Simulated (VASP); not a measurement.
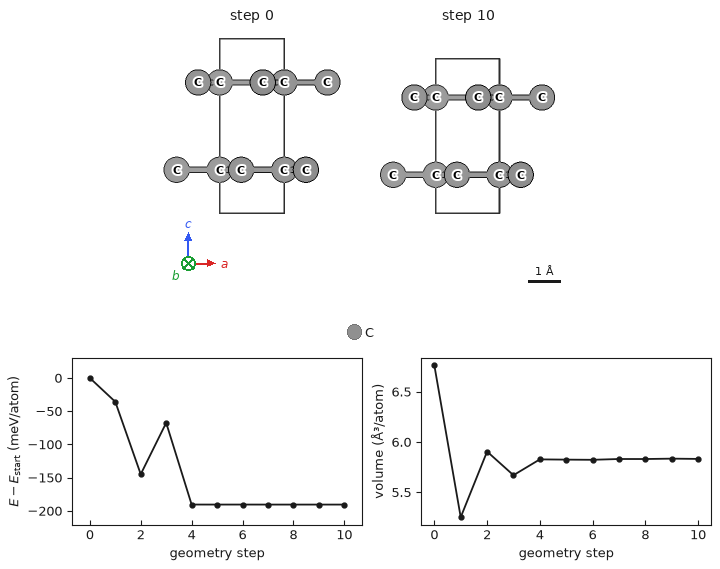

First and last geometry of a relaxation of solid C (set up in P6_3/mmc), with the history of the run. A ball-and-stick model of the cell of the calculation, seen along the b axis.

The run lets cell and atoms move.

Method: Kohn-Sham DFT of a periodic cell, PBE with D3(BJ), VASP PAW PBE potentials, recommended (VASP 6.6.1).

The input:
```
SYSTEM = C
PREC = Accurate ; ENCUT = 200
EDIFF = 1E-7 ; ISMEAR = 0
SIGMA = 0.02 ; LREAL = .False.
LASPH = .True. ; NELM = 100
ALGO = Normal ; ISIF = 3
LWAVE = .False. ; LCHARG = .False.
GGA = PE ; IVDW = 12
IBRION = 2 ; NSW = 80
EDIFFG = -0.002 ; KPAR = 4
```

Run as
```bash
cat potpaw_PBE.64/C/POTCAR > POTCAR
mpirun -np 4 vasp_std > vasp.out
```

Question: Did the run converge, and what did it change?

Answer: It converged. The energy falls by 190 meV per atom in 10 geometry steps. All forces vanish by symmetry, so only the cell relaxes. Pressure: −39.23 GPa at the start and 0.02 GPa at the end. The atoms keep their places relative to the cell (all moves are under 0.005 Å). Cell: a = b 2.372 → 2.341 Å (−1.3 %), c 5.552 → 4.914 Å (−11.5 %). Volume −13.8 %. Some distances before and after: C–C 1.369 → 1.352 Å. The space group stays P6_3/mmc (No. 194). The volume changes by over a tenth within one run on a fixed set of plane waves, so the end point should be relaxed again from the new cell.

| step | E − E(0), meV/atom | pressure, GPa | volume, Å³/atom |
| --- | --- | --- | --- |
| 0 | 0.00 | -39.23 | 6.763 |
| 1 | -35.79 | 85.35 | 5.252 |
| 2 | -144.79 | 16.38 | 5.905 |
| 3 | -67.44 | -19.73 | 5.670 |
| 4 | -190.41 | 1.04 | 5.828 |
| 5 | -190.45 | 0.62 | 5.825 |
| 6 | -190.43 | 0.33 | 5.823 |
| 7 | -190.46 | 0.12 | 5.831 |
| 8 | -190.46 | 0.13 | 5.831 |
| 9 | -190.46 | -0.30 | 5.835 |
| 10 | -190.46 | 0.02 | 5.832 |

Time and hardware: the PBE+D3(BJ) cell relaxation behind this (4 atoms in its input) took 17 s on 4 MPI ranks of Intel Xeon Platinum 8375C (Ice Lake). The host was shared with other jobs.

Checking the settings:

There is a fault in the input of the VASP run above. ENCUT = 200 eV lies below the default cutoff (ENMAX) of the C potential. An incomplete basis shows most in the stress, where it acts as a false pressure (Pulay stress), and so also in a relaxed cell. The usual choice for stresses is about 1.3 times the largest ENMAX.

So the calculation was run again with this line in the INCAR, and nothing else changed:

```
ENCUT = 520
```

|  | first run | second run |
| --- | --- | --- |
| relaxed volume per atom (Å³) | 5.83 | 8.48 |
| relaxed length of the first cell vector (Å) | 2.341 | 2.465 |
| relaxed length of the third cell vector (Å) | 4.914 | 6.446 |

With the change the relaxed volume per atom grows by 2.65 Å³ (45 %). As far as this setting goes, the second run's values are the better ones. But the second run ends far from its input cell, whose plane waves it kept, so it should be relaxed again from there. The other settings and the input cell are as before, and weren't tested.

Both runs used VASP 6.6.1, the later one in a build with local bug fixes that don't change this comparison. The second took 135 s on one core of an Intel Xeon Platinum 8375C, on a shared host.
